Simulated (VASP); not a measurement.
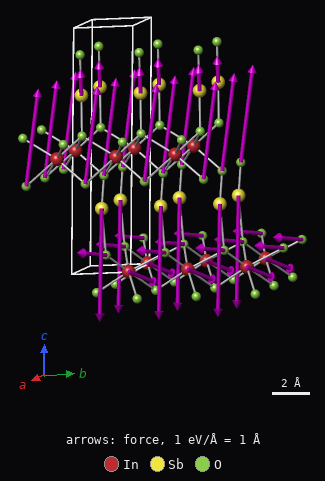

Starting geometry of crystalline InSbO2 (a generated structure, set up in P1) with the computed forces as purple arrows. The picture is a ball-and-stick view of the cell of the calculation, repeated 2 × 3 × 1 with one cell outlined, seen slightly off an axis.

The run lets cell and atoms move.

Computed with Kohn-Sham DFT of a periodic cell, PBE, VASP PAW PBE potentials, recommended in VASP 6.6.1.

Input file:
```
SYSTEM = InSbO2
PREC     = Normal         ! precision mode
ENCUT    = 520            ! plane-wave cutoff, eV
EDIFF    = 1E-5           ! SCF threshold, eV
ISMEAR   = 0              ! smearing method
SIGMA    = 0.15           ! smearing width, eV
LREAL    = Auto         
LASPH    = .TRUE.         ! aspherical terms in the spheres
NELM     = 80             ! most SCF steps
ALGO     = Fast           ! electronic algorithm
ISIF     = 3              ! what is computed and relaxed
LWAVE    = .FALSE.        ! write WAVECAR
LCHARG   = .FALSE.        ! write CHGCAR
GGA      = PE             ! functional
IBRION   = 2              ! ionic algorithm
NSW      = 110            ! ionic steps
EDIFFG   = -0.03          ! ionic threshold
ISYM     = 0            
KPAR     = 4
```

Command:
```bash
cat potpaw_PBE.64/In_d/POTCAR potpaw_PBE.64/Sb/POTCAR potpaw_PBE.64/O/POTCAR > POTCAR
mpirun -np 4 vasp_std > vasp.out
```

**What follows when this structure is relaxed?**

It isn't relaxed: the largest force vector, on a Sb atom, is 6.34 eV/Å. The final displacements follow the starting forces only in part (cosine between the two patterns 0.76). A Sb atom moves most relative to the cell: 0.35 Å along [0 3 −1]. Largest moves by element: Sb 0.35 Å, O 0.20 Å, In 0.16 Å. The volume changes by −1.4 %, with a 3.349 → 3.345 Å (−0.1 %), b 3.356 → 3.344 Å (−0.4 %), c 13.785 → 13.628 Å (−1.1 %), α 88.8° → 89.9°, β 91.5° → 90.0°, γ 120.1° → 120.0°. Near-neighbour distances that change, for instance: O–Sb 1.852 → 2.291 Å, In–O 2.582 → 2.239 Å, O–Sb 2.615 → 2.285 Å, In–O 1.988 → 2.231 Å. Bond angles that change, for instance: O–In–O 167.8° → 179.7°, O–In–O 95.1° → 83.2°, O–Sb–O 168.2° → 179.5°. The space group stays P1 (No. 1). The energy falls by 178 meV per atom in 26 geometry steps. Largest force component: 6.3 eV/Å at the start, 0.016 eV/Å at the end. Pressure: 4.25 GPa at the start and −0.06 GPa at the end.

Timing: the PBE cell relaxation behind this (8 atoms in its input) took 14 min of wall time on 4 MPI ranks of AMD EPYC 7R13 (Zen 3). The host was shared, so the time is rough.

Follow-up:

There is a warning in the output of the VASP run above:

```
You have a (more or less) 'small supercell' and for smaller cells
it is recommended to use the reciprocal-space projection scheme!
The real-space optimization is not efficient for small cells and it
is also less accurate ...
Therefore, set LREAL=.FALSE. in the INCAR file.
```

LREAL = Auto evaluates the projectors on a real-space grid. That approximation is meant to save time in large cells, and LREAL = .FALSE. avoids its error.

So the calculation was run again with this line in the INCAR, and nothing else changed:

```
LREAL = .FALSE.
```

The warning no longer appears.

|  | first run | second run |
| --- | --- | --- |
| relaxed length of the first cell vector (Å) | 3.345 | 3.342 |
| relaxed length of the second cell vector (Å) | 3.344 | 3.343 |
| relaxed length of the third cell vector (Å) | 13.628 | 13.623 |

Here the values hardly move, which could only be known by checking.

Both runs used VASP 6.6.1, the later one in a build with local bug fixes. The second took 37 min on one core of an Intel Xeon Platinum 8259CL, on a shared host.
